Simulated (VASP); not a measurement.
# GW-BSE spectrum of HfS2, part 4 of 4

What does the electron-hole attraction do to the spectrum of HfS2? The cell is of the CdI2 type, one of the forms listed for this formula. The start joins lattice constants measured in a paper with the fractional positions of a database entry.

VASP 6.6.1, plane waves and PAW; the level of theory is named at each step.

So far, quasiparticle gap on the mesh (eV): step 5 (G0W0) 2.05.

### 6. BSE, Tamm-Dancoff

This step: BSE on G0W0 on PBE; plane waves and PAW (Hf_sv_GW, S_GW) (VASP 6.6.1).

The Bethe-Salpeter equation adds the screened attraction of electron and hole to the quasiparticle pairs; ANTIRES = 0 leaves out the coupling to antiresonant pairs.

File INCAR:

```
SYSTEM = HfS2
PREC = Accurate
ENCUT = 330
ISMEAR = 0
SIGMA = 0.01
LREAL = .FALSE.
GGA = PE
NBANDS = 160
LASPH = .TRUE.
ALGO = BSE
NBANDSO = 5
NBANDSV = 5
OMEGAMAX = 25
NEDOS = 1000
CSHIFT = 0.1
PRECFOCK = Fast
LWAVE = .FALSE.
LCHARG = .FALSE.
ENCUTGW = 100
ANTIRES = 0
```

File POSCAR:

```
HfS2
1.0
    3.6350000000      0.0000000000      0.0000000000
   -1.8175000000      3.1480020000      0.0000000000
    0.0000000000      0.0000000000      5.8500000000
Hf S
1 2
Direct
    0.0000000000      0.0000000000      0.0000000000
    0.6666666700      0.3333333300      0.7531927089
    0.3333333300      0.6666666700      0.2468072911
```

File KPOINTS:

```
Automatic mesh
0
Gamma
6 6 4
0 0 0
```

PAW data sets: Hf_sv_GW and S_GW (PBE family, release 64).

The run is started by

```console
$ mpirun -np 8 vasp_std
```

The log of the run:

```text
[banner, memory and clock lines left out]
running    8 mpi-ranks, on    1 nodes
 distrk:  each k-point on    8 cores,    1 groups
 distr:  one band on    1 cores,    8 groups

 POSCAR found type information on POSCAR HfS
 POSCAR found :  2 types and       3 ions
|                                                                             |
|           W    W    AA    RRRRR   N    N  II  N    N   GGGG   !!!           |
|           W    W   A  A   R    R  NN   N  II  NN   N  G    G  !!!           |
|           W    W  A    A  R    R  N N  N  II  N N  N  G       !!!           |
|           W WW W  AAAAAA  RRRRR   N  N N  II  N  N N  G  GGG   !            |
|           WW  WW  A    A  R   R   N   NN  II  N   NN  G    G                |
|           W    W  A    A  R    R  N    N  II  N    N   GGGG   !!!           |
|                                                                             |
|     For optimal performance we recommend to set                             |
|       NCORE = 2 up to number-of-cores-per-socket                            |
|     NCORE specifies how many cores store one orbital (NPAR=cpu/NCORE).      |
|     This setting can greatly improve the performance of VASP for DFT.       |
|     The default, NCORE=1 might be grossly inefficient on modern             |
|     multi-core architectures or massively parallel machines. Do your [...]  |
|     Unfortunately you need to use the default for GW and RPA                |
|     calculations (for HF NCORE is supported but not extensively tested      |
|     yet).                                                                   |
|                                                                             |

|                                                                             |
|           W    W    AA    RRRRR   N    N  II  N    N   GGGG   !!!           |
|           W    W   A  A   R    R  NN   N  II  NN   N  G    G  !!!           |
|           W    W  A    A  R    R  N N  N  II  N N  N  G       !!!           |
|           W WW W  AAAAAA  RRRRR   N  N N  II  N  N N  G  GGG   !            |
|           WW  WW  A    A  R   R   N   NN  II  N   NN  G    G                |
|           W    W  A    A  R    R  N    N  II  N    N   GGGG   !!!           |
|                                                                             |
|     The default for ENCUTGWSOFT is different in this version of VASP.       |
|     please manually set ENCUTGWSOFT =100 in the INCAR file.                 |
|                                                                             |

 LDA part: xc-table for (Slater+PW92), standard interpolation
 found WAVECAR, reading the header
 POSCAR, INCAR and KPOINTS ok, starting setup
 FFT: planning ... GRIDC
[... 34 lines left out ...]
 reading now WFULL0017.tmp
 reading now WFULL0018.tmp
 reading now WFULL0019.tmp
 reading now WFULL0020.tmp
 reading now WFULL0021.tmp
 reading now WFULL0022.tmp
 reading now WFULL0023.tmp
 reading now WFULL0024.tmp
 parallelization over k-points
 Using distributed matrix
 Using distributed eigensolver
 allocating two-electron 4 orbital integral table    5    5    5    5
 BSE setting up matrix
 available memory per node:     91.89 GB, setting MAXMEM to     94096
 Calculate matrix elements of the BSE Hamiltonian:
 Workload is divided into blocks of two-electron 4 orbital integrals computed in
  parallel.
 Each block/integral has dimensions  of (   5,   5,   5,   5) orbitals
 Total number of blocks/integrals:                10440
 Number of spins:                                     1
 Number of kpoints:                                 144
 Spin channel:                                        1
  Number of blocks of unoccupied bands:               1
  Number of blocks of occupied bands:                 1
 Number of rows/columns of blocks:                  144

                                                        Time (sec)
               Integrals                 Ranks       Real         CPU
  [         1 -       1152/     10440]     8         2.35        0.00
  [      1153 -       2304/     10440]     8         4.73        0.00
  [      2305 -       3456/     10440]     8         7.08        0.00
  [      3457 -       4608/     10440]     8         9.40        0.00
  [      4609 -       5760/     10440]     8        11.82        0.00
  [      5761 -       6912/     10440]     8        14.19        0.00
  [      6913 -       8064/     10440]     8        16.58        0.00
  [      8065 -       9216/     10440]     8        18.91        0.00
  [      9217 -      10368/     10440]     8        21.24        0.00
  [     10369 -      10440/     10440]     8        21.53        0.00

 BSE redistributing all elements
 BSE diagonalizing matrix PDSYEVX_ZHEEVX_DESC
 BSE calculating oscillator strength
```

Wall time 32 s (8 MPI ranks of AMD EPYC 7R43, shared host); peak memory 2.5 GiB; 4.2 min of CPU time.

OUTCAR, selected parts (step 6):

```text
   NELECT =      24.0000    total number of electrons

 E-fermi :   5.2053

[... 8 parts as in an earlier step ...]

[... 2 further parts left out ...]
```

Numbers from this step:

| Property | Result |
| --- | --- |
| lowest excitation | 2.688 eV |

The imaginary dielectric function has structure finer than the step of the table below, so its rows give means over 2 eV, whole bins alone (the curve runs from 0 to 25 eV). Peaks (eV: height): xx 2.9: 42.2, 6.4: 14.1; zz 2.8: 4.83, 4.0: 6.79, 9.0: 5.14, 9.8: 6.17, 11.1: 12.0, 11.9: 14.9.

From 5 filled and 5 empty bands alone, without any pair above OMEGAMAX = 25 eV, so strength is missing wherever others contribute; lines are broadened by CSHIFT, which also makes the tail under the first line. Table of imaginary dielectric function by photon energy; means over each step:

| photon energy (eV) | xx | zz |
| --- | --- | --- |
| 2 | 5.56 | 0.799 |
| 4 | 8.58 | 2.36 |
| 6 | 7.77 | 1.80 |
| 8 | 5.41 | 3.01 |
| 10 | 1.14 | 4.56 |
| 12 | 0.144 | 6.16 |
| 14 | 0.0257 | 0.119 |
| 16 | 0.0141 | 0.0351 |
| 18 | 0.00887 | 0.0172 |
| 20 | 0.00604 | 0.0102 |
| 22 | 0.00433 | 0.00669 |
| 24 | 0.00322 | 0.00469 |

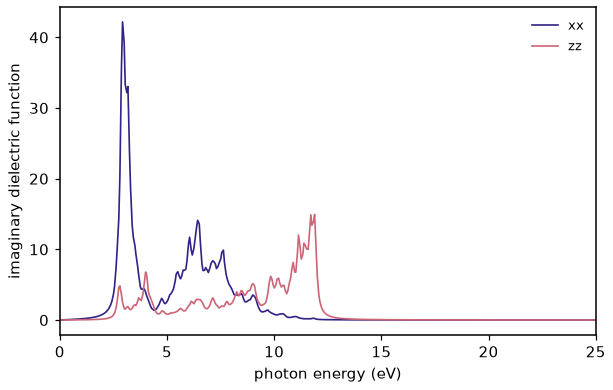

Imaginary dielectric function against photon energy.

Some of the lowest 40 states alone, with states under 2.5 meV apart joined, scaled to the strongest line shown. Lines of the exciton spectrum (strongest = 100):

```csv
position (eV),lines merged,oscillator strength
2.688,2,11
2.728,2,0.0
2.734,1,0.0
2.758,1,6.0
2.779,2,0.0
2.798,1,0.0
2.805,3,0.0
2.821,2,0.5
2.836,1,4.2
2.864,1,0.0
2.892,2,0.9
2.905,2,100
2.915,1,0.3
2.996,3,73
3.100,4,3.4
3.112,4,0.0
3.117,2,1.2
3.125,1,0.0
3.128,2,0.0
```

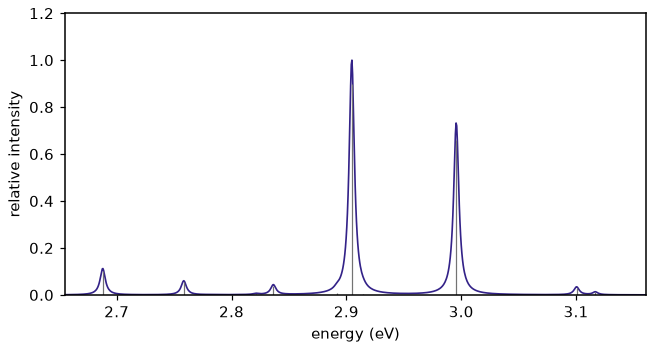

The exciton spectrum, broadened with Lorentzians of width 0.0055 eV; bars mark the lines.

The lowest excitation lies at 2.688 eV, -291 meV against the direct gap of these orbitals, a distance that this coarse mesh makes far too large. Peak heights aren't converged with the mesh, least of all at the onset.

### 7. Without the electron-hole attraction

This step: BSE on G0W0 on PBE, without the electron-hole attraction; plane waves and PAW (Hf_sv_GW, S_GW) (VASP 6.6.1).

LADDER = .FALSE. removes the attraction and keeps the local fields, which shows what the attraction does.

INCAR: that of step 6 with these lines changed.

```diff
@@ -20 +20,2 @@
 ANTIRES = 0
+LADDER = .FALSE.
```

POSCAR is that of step 6.

KPOINTS is that of step 6.

The run is started by

```console
$ mpirun -np 8 vasp_std
```

The log of the run:

```text
[banner, memory and clock lines left out]
 LDA part: xc-table for (Slater+PW92), standard interpolation
 found WAVECAR, reading the header
 POSCAR, INCAR and KPOINTS ok, starting setup
 FFT: planning ... GRIDC
 FFT: planning ... GRID_SOFT
 FFT: planning ... GRID
 reading WAVECAR
 the WAVECAR file was read successfully
 initial charge from wavefunction
 available memory per node:     92.00 GB, setting MAXMEM to     94206

 Doing            0  frequencies on each core in blocks of            0
 parallelization over k-points
 Using distributed matrix
 Using distributed eigensolver
 allocating two-electron 4 orbital integral table    5    5    5    5
 BSE setting up matrix
 available memory per node:     91.92 GB, setting MAXMEM to     94129
 Calculate matrix elements of the BSE Hamiltonian:
 Workload is divided into blocks of two-electron 4 orbital integrals computed in
  parallel.
 Each block/integral has dimensions  of (   5,   5,   5,   5) orbitals
 Total number of blocks/integrals:                10440
 Number of spins:                                     1
 Number of kpoints:                                 144
 Spin channel:                                        1
  Number of blocks of unoccupied bands:               1
  Number of blocks of occupied bands:                 1
 Number of rows/columns of blocks:                  144

                                                        Time (sec)
               Integrals                 Ranks       Real         CPU
  [         1 -       1152/     10440]     8         1.39        0.00
  [      1153 -       2304/     10440]     8         2.78        0.00
  [      2305 -       3456/     10440]     8         4.17        0.00
  [      3457 -       4608/     10440]     8         5.54        0.00
  [      4609 -       5760/     10440]     8         6.92        0.00
  [      5761 -       6912/     10440]     8         8.34        0.00
  [      6913 -       8064/     10440]     8         9.78        0.00
  [      8065 -       9216/     10440]     8        11.19        0.00
  [      9217 -      10368/     10440]     8        12.59        0.00
  [     10369 -      10440/     10440]     8        12.77        0.00

[... 7 parts as in an earlier step ...]
```

Wall time 23 s (8 MPI ranks); peak memory 2.1 GiB.

Parts of OUTCAR (step 7):

```text
   NELECT =      24.0000    total number of electrons

 E-fermi :   5.2053

[... 8 parts as in an earlier step ...]

[... 2 further parts left out ...]
```

Numbers from this step:

- lowest excitation: 2.979 eV

The imaginary dielectric function has structure finer than the step of the table below, so its rows give means over 2 eV, whole bins alone (the curve runs from 0 to 25 eV). Peaks (eV: height): xx 3.8: 38.6, 8.1: 10.7; zz 12.6: 52.5.

From 5 filled and 5 empty bands alone, without any pair above OMEGAMAX = 25 eV, so strength is missing wherever others contribute; lines are broadened by CSHIFT, which also makes the tail under the first line. Table of imaginary dielectric function by photon energy; means over each step:

| photon energy (eV) | xx | zz |
| --- | --- | --- |
| 2 | 0.572 | 0.226 |
| 4 | 11.9 | 2.16 |
| 6 | 4.98 | 1.79 |
| 8 | 7.47 | 2.18 |
| 10 | 3.24 | 2.73 |
| 12 | 0.445 | 9.08 |
| 14 | 0.0400 | 0.639 |
| 16 | 0.0194 | 0.0645 |
| 18 | 0.0117 | 0.0258 |
| 20 | 0.00773 | 0.0140 |
| 22 | 0.00545 | 0.00870 |
| 24 | 0.00401 | 0.00591 |

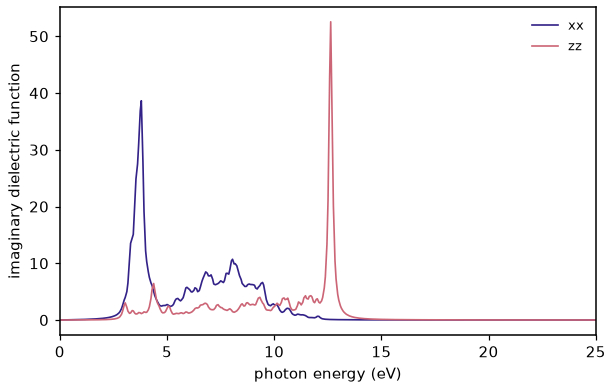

Imaginary dielectric function, plotted against photon energy.

The lowest excitation lies at 2.979 eV, +292 meV against the Tamm-Dancoff singlet. Peak heights aren't converged with the mesh, least of all at the onset.

### 8. Independent quasiparticles

This step: BSE on G0W0 on PBE, independent quasiparticles; plane waves and PAW (Hf_sv_GW, S_GW) (VASP 6.6.1).

With LADDER and LHARTREE off the pairs don't interact at all, so the lowest line must equal the direct gap.

INCAR: that of step 7 with these lines changed.

```diff
@@ -21 +21,2 @@
 LADDER = .FALSE.
+LHARTREE = .FALSE.
```

POSCAR is that of step 7.

KPOINTS is that of step 7.

The run is started by

```console
$ mpirun -np 8 vasp_std
```

The log of the run:

```text
[banner, memory and clock lines left out]
 LDA part: xc-table for (Slater+PW92), standard interpolation
 found WAVECAR, reading the header
 POSCAR, INCAR and KPOINTS ok, starting setup
 FFT: planning ... GRIDC
 FFT: planning ... GRID_SOFT
 FFT: planning ... GRID
 reading WAVECAR
 the WAVECAR file was read successfully
 initial charge from wavefunction
 available memory per node:     91.26 GB, setting MAXMEM to     93454

 Doing            0  frequencies on each core in blocks of            0
 parallelization over k-points
 Using distributed matrix
 Using distributed eigensolver
 allocating two-electron 4 orbital integral table    5    5    5    5
 BSE setting up matrix
 available memory per node:     91.10 GB, setting MAXMEM to     93288
 Calculate matrix elements of the BSE Hamiltonian:
 Workload is divided into blocks of two-electron 4 orbital integrals computed in
  parallel.
 Each block/integral has dimensions  of (   5,   5,   5,   5) orbitals
 Total number of blocks/integrals:                10440
 Number of spins:                                     1
 Number of kpoints:                                 144
 Spin channel:                                        1
  Number of blocks of unoccupied bands:               1
  Number of blocks of occupied bands:                 1
 Number of rows/columns of blocks:                  144

                                                        Time (sec)
               Integrals                 Ranks       Real         CPU
  [         1 -       1152/     10440]     8         0.19        0.00
  [      1153 -       2304/     10440]     8         0.38        0.00
  [      2305 -       3456/     10440]     8         0.57        0.00
  [      3457 -       4608/     10440]     8         0.75        0.00
  [      4609 -       5760/     10440]     8         0.95        0.00
  [      5761 -       6912/     10440]     8         1.13        0.00
  [      6913 -       8064/     10440]     8         1.31        0.00
  [      8065 -       9216/     10440]     8         1.49        0.00
  [      9217 -      10368/     10440]     8         1.67        0.00
  [     10369 -      10440/     10440]     8         1.70        0.00

[... 7 parts as in an earlier step ...]
```

It took 11 s on 8 MPI ranks; peak memory 2.1 GiB.

From OUTCAR (step 8):

```text
   NELECT =      24.0000    total number of electrons

 E-fermi :   5.2053

[... 8 parts as in an earlier step ...]

[... 2 further parts left out ...]
```

The imaginary dielectric function has structure finer than the step of the table below, so its rows give means over 1 eV, whole bins alone (the curve runs from 0 to 25 eV). Peaks (eV: height): xx 3.8: 34.9, 8.0: 10.8; zz 3.0: 6.27, 4.3: 11.7, 6.7: 8.60, 7.4: 6.97, 8.1: 7.61, 8.8: 7.61.

From 5 filled and 5 empty bands alone, without any pair above OMEGAMAX = 25 eV, so strength is missing wherever others contribute; lines are broadened by CSHIFT, which also makes the tail under the first line. The imaginary dielectric function by photon energy; means over each step:

```
photon energy (eV)       xx       zz
                 1    0.102   0.0394
                 2    0.386    0.160
                 3     8.33     2.77
                 4     16.5     4.96
                 5     2.71     2.70
                 6     5.16     3.69
                 7     8.10     6.64
                 8     8.06     6.23
                 9     4.81     5.55
                10     1.87     3.01
                11    0.937     1.43
                12    0.314    0.370
                13   0.0587   0.0621
                14   0.0339   0.0332
                15   0.0235   0.0220
                16   0.0175   0.0159
                17   0.0135   0.0120
                18   0.0107  0.00936
                19  0.00869  0.00747
                20  0.00717  0.00610
                21  0.00600  0.00508
                22  0.00508  0.00427
                23  0.00436  0.00363
                24  0.00376  0.00311
```

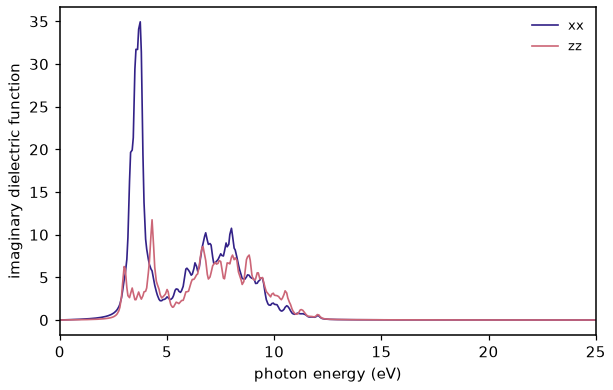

Imaginary dielectric function, plotted against photon energy.

The lowest excitation lies at 2.979 eV, +291 meV against the Tamm-Dancoff singlet. Peak heights aren't converged with the mesh, least of all at the onset.

### 9. Summary

This step: BSE on G0W0 on PBE; plane waves and PAW (VASP 6.6.1).

No new run; the numbers come from the runs before.

Cost is wall time times ranks on a shared host, for this step alone, without the steps before it. Excitations by level:

```
                               level  first excitation (eV)  cost (core minutes)
                   BSE, Tamm-Dancoff                  2.688                 4.27
without the electron-hole attraction                  2.979                 3.07
          independent quasiparticles                  2.979                 1.44
```

### 10. Results

```yaml
bse_tamm_dancoff: lowest vertical excitation 2.688 eV; direct gap 2.979 eV
without_the_electron_hole_attraction: lowest vertical excitation 2.979 eV; direct gap 2.979 eV
independent_quasiparticles: lowest vertical excitation 2.979 eV; direct gap 2.979 eV
```

The Bethe-Salpeter equation puts the lowest vertical singlet excitation at 2.688 eV, 0.29 eV below the direct gap of 2.979 eV; the states within 10 meV of it carry 11 % of the strength of the strongest such group among the lowest 40 states. The attraction moves the centre of weight of eps2 xx over the computed range by -0.91 eV against the run without the attraction, a shift that holds the same mesh error. The binding energy was not obtained: in a well-screened crystal the exciton spreads over many cells, and on this mesh its distance from the gap is set by the mesh and is far too large. On such a mesh the heights of single peaks aren't converged either. Bands, response cutoff and mesh of the GW step weren't tested in this session. Only vertical pairs enter; the least gap on the mesh is indirect, 2.046 eV, and its phonon-assisted absorption is absent. Only the bands set by NBANDSO and NBANDSV form pairs, and any pair above OMEGAMAX = 25 eV is dropped, so the spectrum is that of this window; the window can cut degenerate bands, and the ratio of directions in the curves is that of the window, not of the crystal. VASP warned in the GW step that its automatic frequency mesh may not suit quasiparticle energies. Spin-orbit coupling is left out; with Hf in the cell it can split or shift band edges, by an amount that depends on which atoms form them and isn't tested here. Not tabulated here, as repeats of values shown or as unfit to read for their mesh, reference level or band range: gaps (empty bands, relaxation); eps2 curves (empty bands); eps1 curves and static values (BSE, empty bands, independent quasiparticles, without the electron-hole attraction); exciton binding energies (BSE); line lists of runs without attraction (independent quasiparticles, without the electron-hole attraction).

### Going back to the frequency grid

One thing was left open. The log of the G0W0 run says:

```text
|     Automatic setting of frequency mesh for GW failed. Frequency mesh       |
|     properly not suitable for determining QP energies. Consider             |
|     increasing number of kpoints.                                           |
```

The input set NOMEGA = 48 and nothing else about the grid, which reaches 353 eV with a spacing of 0.79 eV near 10 eV. Its first step, 0.93 eV, is too large beside a starting gap of 1.00 eV. The warning suggests more k points, but the grid itself can be refined on the same mesh. Unless CSHIFT is set, fewer frequencies also mean a wider broadening of the response, and a wide broadening shifts the quasiparticle levels.

The rerun takes more frequencies, sets the end of the grid's dense part (OMEGAMAX), and fixes CSHIFT so that grid and broadening can be tested one at a time. After a fresh ground state and empty bands, the GW step runs with these changes:

```diff
-NOMEGA = 48
+NOMEGA = 384
+MAXMEM = 1400
+OMEGAMAX = 30
+CSHIFT = 0.2
```

MAXMEM only caps each rank's memory. The series that tests it:

| run | NOMEGA | OMEGAMAX (eV) | CSHIFT (eV) | spacing near 10 eV (eV) | grid warning | gap (eV) | wall time |
| --- | --- | --- | --- | --- | --- | --- | --- |
| first run | 48 | default | default | 0.79 | yes | 2.046 | 5.7 min |
| the same again | 48 | default | default | 0.79 | yes | 2.046 | 5.8 min |
| test | 192 | 30 | 0.4 | 0.31 | no | 1.854 | 5 min |
| test | 192 | 30 | 0.2 | 0.31 | no | 1.833 | 5.1 min |
| rerun | 384 | 30 | 0.2 | 0.15 | no | 1.832 | 5.7 min |

Doubling the grid from 192 to 384 points moves the gap by 1 meV, and the warning is gone. Halving the broadening from 0.4 to 0.2 eV moves it by 21 meV. The rerun is thus converged in the frequency integration to about 0.02 eV. The first run was on 8 MPI ranks of AMD EPYC 7R43 (Zen 3), shared host. The new runs used another build of VASP 6.6.1, on 16 MPI ranks of AMD EPYC (Zen 3) in a virtual machine, shared host.

The Bethe-Salpeter steps read the quasiparticle levels and the screening, so they were run again on the new ones:

| step | lowest excitation, first (eV) | rerun (eV) | below the direct gap, first (eV) | below it, rerun (eV) | wall time |
| --- | --- | --- | --- | --- | --- |
| BSE, Tamm-Dancoff | 2.688 | 2.491 | 0.291 | 0.257 | 32 s → 21 s |
| without the electron-hole attraction | 2.979 | 2.748 | 0.000 | 0.000 | 23 s → 17 s |
| independent quasiparticles | 2.979 | 2.748 | 0.000 | 0.000 | 11 s → 9.2 s |

The quasiparticle gap on this mesh is 1.83 eV, not 2.05 eV: the first grid put it 0.21 eV (12 %) too high. The smallest direct gap goes from 2.98 to 2.75 eV. Any other number above that rests on the quasiparticle levels is still that of the coarse grid. Convergence in the bands, the response cutoff and the k mesh is a separate matter, which this test doesn't settle.

[Lines on the potential files, build, host, timing and source positions are cut from VASP's logs without a mark.]

[Logs are printed without paths, hosts, clocks, repeated set-up lines and the standing remarks that a program may print on its own settings, such as how far it seeks lower states.]

[Hosts, paths, dates, database ids (printed as entryN), source tags and the programs' standing remarks are cut or masked in the printed files.]

[Pressures printed for these runs are not shown converged in the cutoff: they can be off by several GPa and have the wrong sign.]

[In band tables of VASP the shares of atoms and orbitals are scaled to a sum of 1 inside the atoms' spheres.]
